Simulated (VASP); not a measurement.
# Run report: Li2O, workfunction calculation (part 2 of 2)

Li2O (slab, 9 atoms in the cell); Kohn-Sham DFT of a periodic cell, PBE, VASP PAW PBE potentials, recommended, no spin polarisation (VASP 6.6.1); cutoff 230 eV, 10×10×1 k-mesh, Gaussian smearing of 0.03 eV. 

Geometry of the input (Å; fractional positions):
```
2.8751  0.0000  0.0000
-1.4375  2.4899  0.0000
0.0000  0.0000  19.8687
Li 0.0000  0.0000  0.2889
Li 0.3333  0.6667  0.3707
Li 0.6667  0.3333  0.4595
Li 0.0000  0.0000  0.5405
Li 0.3333  0.6667  0.6293
Li 0.6667  0.3333  0.7111
O  0.6667  0.3333  0.3303
O  0.3333  0.6667  0.5000
O  0.0000  0.0000  0.6697
```

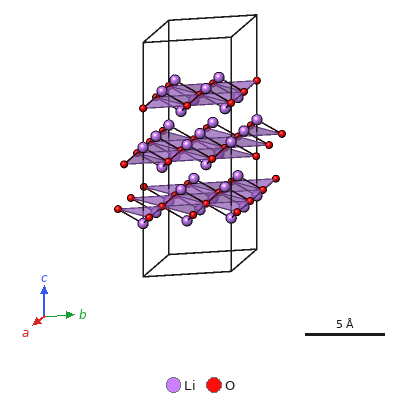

The structure as given in the input (polyhedral view of the 2 × 2 repeat of the cell, with the vacuum cut short, seen slightly off an axis; polyhedra are completed across the faces of the cell).

## Parts of OUTCAR, continued
```
   k-points           NKPTS =     14   k-points in BZ     NKDIM =     14   number of bands    NBANDS=     23
   number of dos      NEDOS =    301   number of ions     NIONS =      9
   total plane-waves  NPLWV =  19208
   dimension x,y,z NGX =    14 NGY =   14 NGZ =   98
   dimension x,y,z NGXF=    28 NGYF=   28 NGZF=  196
   ions per type =               6   3
   NGX,Y,Z   is equivalent  to a cutoff of   8.10,  8.10,  8.20 a.u.
   NGXF,Y,Z  is equivalent  to a cutoff of  16.19, 16.19, 16.40 a.u.
 SYSTEM =  unknown system
   PREC   = accura    normal or accurate (medium, high low for compatibility)
   ISTART =      0    job   : 0-new  1-cont  2-samecut
   ICHARG =      2    charge: 1-file 2-atom 10-const
   ISPIN  =      1    spin polarized calculation?
   LNONCOLLINEAR =      F non collinear calculations
   LSORBIT =      F    spin-orbit coupling
   LASPH  =      T    aspherical Exc in radial PAW
   ENCUT  =  230.0 eV  16.90 Ry    4.11 a.u.   3.56  3.56 24.57*2*pi/ulx,y,z
   NELM   =    100;   NELMIN=  2; NELMDL= -5     # of ELM steps
   EDIFF  = 0.1E-05   stopping-criterion for ELM
   LREAL  =      F    real-space projection
   EDIFFG = 0.1E-04   stopping-criterion for IOM
   NSW    =      0    number of steps for IOM
   IBRION =     -1    ionic relax: 0-MD 1-quasi-New 2-CG
   NFREE  =      0    steps in history (QN), initial steepest desc. (CG)
   ISIF   =      2    stress and relaxation
   ISYM   =      2    0-nonsym 1-usesym 2-fastsym
   POTIM  = 0.5000    time-step for ionic-motion
   TEBEG  =    0.0;   TEEND  =   0.0 temperature during run
   PSTRESS=    0.0 pullay stress
   NELECT =      36.0000    total number of electrons
   NUPDOWN=      -1.0000    fix difference up-down
   EMIN   =  10.00;   EMAX   =-10.00  energy-range for DOS
   EFERMI =   0.00;   METHOD = LEGACY
   ISMEAR =     0;   SIGMA  =   0.03  broadening in eV -4-tet -1-fermi 0-gaus
   EFERMI_NEDOS =   21; number of points for ismear=-14 and -15
   IALGO  =     38    algorithm
   IMIX   =      4    mixing-type and parameters
     AMIX     =   0.40;   BMIX     =  1.00
     AMIX_MAG =   1.60;   BMIX_MAG =  1.00
  volume/ion in A,a.u.               =      15.80       106.65
  Fermi-wavevector in a.u.,A,eV,Ry     =   1.035564  1.956933 14.590795  1.072393
  Thomas-Fermi vector in A             =   2.169913
   LORBIT       =      0    0 simple, 1 ext, 2 COOP (PROOUT), +10 PAW based schemes
   GGA     = PE    functional components
   LHFCALC =     F    Hartree Fock is set to
   AEXX    =    0.0000 exact exchange contribution
   IVDW    =     0    specifies the selected vdW correction
   LEPSILON=     F    determine dielectric tensor
   LRPA    =     F    only Hartree local field effects (RPA)
 non-spin polarized calculation
 Gauss-broadening in eV      SIGMA  =   0.03
  energy-cutoff  :      230.00
  volume of cell :      142.23
 maximum number of plane-waves:      1165
   NGX =  7   NGY =  7   NGZ = 49

 number of electron      35.9999980 magnetization

 dipolmoment           0.000000      0.000000      0.000731 electrons x Angstroem

 Free energy of the ion-electron system (eV)
  ---------------------------------------------------
  ext. energy  EPLUGINS =         0.00000000
  ---------------------------------------------------
  free energy    TOTEN  =       -54.80652445 eV

  energy without entropy =      -54.80652445  energy(sigma->0) =      -54.80652445

 E-fermi :   0.6920     XC(G=0):  -5.7433

 val. band max:        0.5381526947   @ k =   0.0000   0.0000   0.0000
 cond. band min:       0.9345138241   @ k =   0.0000   0.0000   0.0000
 fundamental gap:      0.3963611294
 Fermi energy:         0.6920437581

 k-point     1 :       0.0000    0.0000    0.0000
  band No.  band energies     occupation
      1     -44.5186      2.00000
      2     -44.5040      2.00000
      3     -44.4355      2.00000
      4     -44.2892      2.00000
      5     -44.2498      2.00000
      6     -44.1756      2.00000
      7     -15.9176      2.00000
      8     -15.8721      2.00000
      9     -15.8453      2.00000
     10      -2.1727      2.00000
     11      -1.7278      2.00000
     12      -1.1376      2.00000
     13       0.3565      2.00000
     14       0.3565      2.00000
     15       0.4133      2.00000
     16       0.4133      2.00000
     17       0.5381      2.00000
     18       0.5382      2.00000
     19       0.9345      0.00000
     20       1.2174      0.00000
     21       2.5217      0.00000
     22       4.2385      0.00000
     23       4.5457      0.00000

 k-point     2 :       0.1000    0.0000    0.0000
  band No.  band energies     occupation
      1     -44.5082      2.00000
      2     -44.4914      2.00000
      3     -44.4247      2.00000
      4     -44.2799      2.00000
      5     -44.2373      2.00000
      6     -44.1953      2.00000
      7     -15.9054      2.00000
      8     -15.8673      2.00000
      9     -15.8531      2.00000
     10      -2.0988      2.00000
     11      -1.6766      2.00000
     12      -1.1559      2.00000
     13       0.1083      2.00000
     14       0.1891      2.00000
     15       0.2141      2.00000
     16       0.2540      2.00000
     17       0.3350      2.00000
     18       0.3543      2.00000
     19       1.1614      0.00000
     20       1.4171      0.00000
     21       2.7521      0.00000
     22       4.4528      0.00000
     23       4.6749      0.00000

 k-point     3 :       0.2000    0.0000    0.0000
  band No.  band energies     occupation
      1     -44.4805      2.00000
      2     -44.4649      2.00000
      3     -44.3944      2.00000
      4     -44.2751      2.00000
      5     -44.2309      2.00000
      6     -44.2053      2.00000
      7     -15.8782      2.00000
      8     -15.8351      2.00000
      9     -15.8218      2.00000
     10      -2.1457      2.00000
     11      -1.6865      2.00000
     12      -1.2495      2.00000
     13      -0.5273      2.00000
     14      -0.4321      2.00000
     15      -0.3305      2.00000
     16       0.0086      2.00000
     17       0.1242      2.00000
     18       0.1546      2.00000
     19       1.8373      0.00000
     20       2.0451      0.00000
     21       3.4408      0.00000
     22       5.0089      0.00000
     23       5.1251      0.00000

 k-point     4 :       0.3000    0.0000    0.0000
  band No.  band energies     occupation
      1     -44.4572      2.00000
      2     -44.4406      2.00000
      3     -44.3623      2.00000
      4     -44.2735      2.00000
      5     -44.2357      2.00000
      6     -44.2162      2.00000
      7     -15.8442      2.00000
      8     -15.7974      2.00000
      9     -15.7818      2.00000
     10      -2.2917      2.00000
     11      -1.9264      2.00000
     12      -1.7134      2.00000
     13      -0.8967      2.00000
     14      -0.7552      2.00000
     15      -0.6881      2.00000
     16      -0.3583      2.00000
     17      -0.2274      2.00000
     18      -0.1659      2.00000
     19       2.9547      0.00000
     20       3.1127      0.00000
     21       4.5714      0.00000
     22       5.3409      0.00000
     23       6.1449      0.00000

 k-point     5 :       0.4000    0.0000    0.0000
  band No.  band energies     occupation
      1     -44.4305      2.00000
      2     -44.4132      2.00000
      3     -44.3173      2.00000
      4     -44.2592      2.00000
      5     -44.2383      2.00000
      6     -44.2274      2.00000
      7     -15.7996      2.00000
      8     -15.7518      2.00000
      9     -15.7380      2.00000
     10      -2.4655      2.00000
     11      -2.3090      2.00000
     12      -2.2202      2.00000
     13      -0.8812      2.00000
     14      -0.7998      2.00000
     15      -0.6993      2.00000
     16      -0.5646      2.00000
     17      -0.4443      2.00000
     18      -0.3816      2.00000
     19       4.4509      0.00000
     20       4.5403      0.00000
     21       5.3528      0.00000
     22       6.0788      0.00000
     23       6.5764      0.00000

 [... the levels of 8 k-points are left out ...]

 k-point    14 :       0.3000    0.3000    0.0000
  band No.  band energies     occupation
      1     -44.4149      2.00000
      2     -44.3975      2.00000
      3     -44.2860      2.00000
      4     -44.2584      2.00000
      5     -44.2344      2.00000
      6     -44.2237      2.00000
      7     -15.7582      2.00000
      8     -15.7066      2.00000
      9     -15.6941      2.00000
     10      -2.0155      2.00000
     11      -1.9711      2.00000
     12      -1.7523      2.00000
     13      -1.6632      2.00000
     14      -1.5749      2.00000
     15      -1.4410      2.00000
     16      -1.1992      2.00000
     17      -1.0983      2.00000
     18      -1.0852      2.00000
     19       6.9313      0.00000
     20       6.9954      0.00000
     21       7.1670      0.00000
     22       7.2703      0.00000
     23       8.4885      0.00000

------------------------ aborting loop because EDIFF is reached ----------------------------------------

  FORCE on cell =-STRESS in cart. coord.  units (eV):
  Direction    XX          YY          ZZ          XY          YZ          ZX
  --------------------------------------------------------------------------------------
  -------------------------------------------------------------------------------------
  Total      -30.7553039    -30.7553037    -47.3455517      0.0000001      0.0000000      0.0000000
  in kB     -346.4453111   -346.4453082   -533.3273386      0.0000007      0.0000000      0.0000000
  external PRESSURE =    -408.7393193 kB  Pullay stress =       0.0000000 kB

 VOLUME and BASIS-vectors are now :
 -----------------------------------------------------------------------------
  energy-cutoff  :      230.00
  volume of cell :      142.23
      direct lattice vectors                 reciprocal lattice vectors
     2.875067890  0.000000000  0.000000000     0.347817874  0.200812744  0.000000000
    -1.437533950  2.489881820  0.000000000     0.000000000  0.401625488  0.000000000
     0.000000000  0.000000000 19.868682920     0.000000000  0.000000000  0.050330462

 POSITION                                       TOTAL-FORCE (eV/Angst)
 -----------------------------------------------------------------------------------
      0.00000      0.00000      5.73924        -0.000000      0.000000     -0.001832
     -0.00000      1.65992      7.36452        -0.000000      0.000000     -0.004091
      1.43754      0.82996      9.12892         0.000000     -0.000000      0.004292
      0.00000      0.00000     10.73976        -0.000000      0.000000     -0.004292
     -0.00000      1.65992     12.50417         0.000000     -0.000000      0.004091
      1.43754      0.82996     14.12944        -0.000000     -0.000000      0.001832
      1.43754      0.82996      6.56270         0.000000      0.000000      0.006924
     -0.00000      1.65992      9.93430         0.000000      0.000000     -0.000000
      0.00000      0.00000     13.30589        -0.000000     -0.000000     -0.006924
 -----------------------------------------------------------------------------------
    total drift:                                0.000004      0.000016      0.238023

  FREE ENERGIE OF THE ION-ELECTRON SYSTEM (eV)
  ---------------------------------------------------
  free  energy   TOTEN  =       -54.8065244538 eV

  energy  without entropy=      -54.8065244538  energy(sigma->0) =      -54.80652445
```

## CONTCAR
```
Li2O
   1.00000000000000
     2.8750678900000000    0.0000000000000000    0.0000000000000000
    -1.4375339499999999    2.4898818199999999    0.0000000000000000
     0.0000000000000000    0.0000000000000000   19.8686829200000012
  Li              O
     6     3
Direct
     0.0000000000000000    0.0000000000000000    0.2888585975436300
     0.3333330000000032    0.6666669999999968    0.3706595057003454
     0.6666669999999968    0.3333330000000032    0.4594630057033910
     0.0000000000000000    0.0000000000000000    0.5405369942966090
     0.3333330000000032    0.6666669999999968    0.6293404942996546
     0.6666669999999968    0.3333330000000032    0.7111414024563700
     0.6666669999999968    0.3333330000000032    0.3303038801116074
     0.3333330000000032    0.6666669999999968    0.4999977800000011
     0.0000000000000000    0.0000000000000000    0.6696916798883876

  0.00000000E+00  0.00000000E+00  0.00000000E+00
  0.00000000E+00  0.00000000E+00  0.00000000E+00
  0.00000000E+00  0.00000000E+00  0.00000000E+00
  0.00000000E+00  0.00000000E+00  0.00000000E+00
  0.00000000E+00  0.00000000E+00  0.00000000E+00
  0.00000000E+00  0.00000000E+00  0.00000000E+00
  0.00000000E+00  0.00000000E+00  0.00000000E+00
  0.00000000E+00  0.00000000E+00  0.00000000E+00
  0.00000000E+00  0.00000000E+00  0.00000000E+00
```

## Summary

- outcome: converged
- electrons treated: 36
- free energy: −54.8065 eV
- Fermi energy of the self-consistent step: 0.692 eV
- gap on the k-point mesh: 0.40 eV
- largest force (length of the vector): 0.007 eV/Å
- hardware: 2 threads of Intel Xeon @ 2.90GHz (Ice Lake), 360 GiB of memory available, shared host
- wall time: 18 s (CPU time 34 s)
- peak memory: 0.13 GiB

Checking the settings:

There is a fault in the input of the VASP run above. ENCUT = 230 eV lies below the default cutoff (ENMAX) of the Li_sv potential. An incomplete basis shows most in the stress, where it acts as a false pressure (Pulay stress), and so also in a relaxed cell. The usual choice for stresses is about 1.3 times the largest ENMAX.

So the calculation was run again with this line in the INCAR, and nothing else changed:

```
ENCUT = 650
```

|  | first run | second run |
| --- | --- | --- |
| pressure (GPa) | -40.87 | 5.86 |
| gap on the k mesh (eV) | 0.40 | 0.52 |
| largest force on an atom (eV/Å) | 0.007 | 0.726 |

With the change the pressure rises by 46.73 GPa and the largest force rises by 0.719 eV/Å. As far as this setting goes, the second run's values are the better ones. The other settings and the input cell are as before, and weren't tested.

Both runs used VASP 6.6.1, the later one in a build with local bug fixes that don't change this comparison. The second took 76 s on one core of an Intel Xeon 6975P-C, on a shared host.

The run was launched with:

```sh
cat potpaw_PBE.64/Li_sv/POTCAR potpaw_PBE.64/O/POTCAR > POTCAR
mpirun -np 2 vasp_std > vasp.out
```
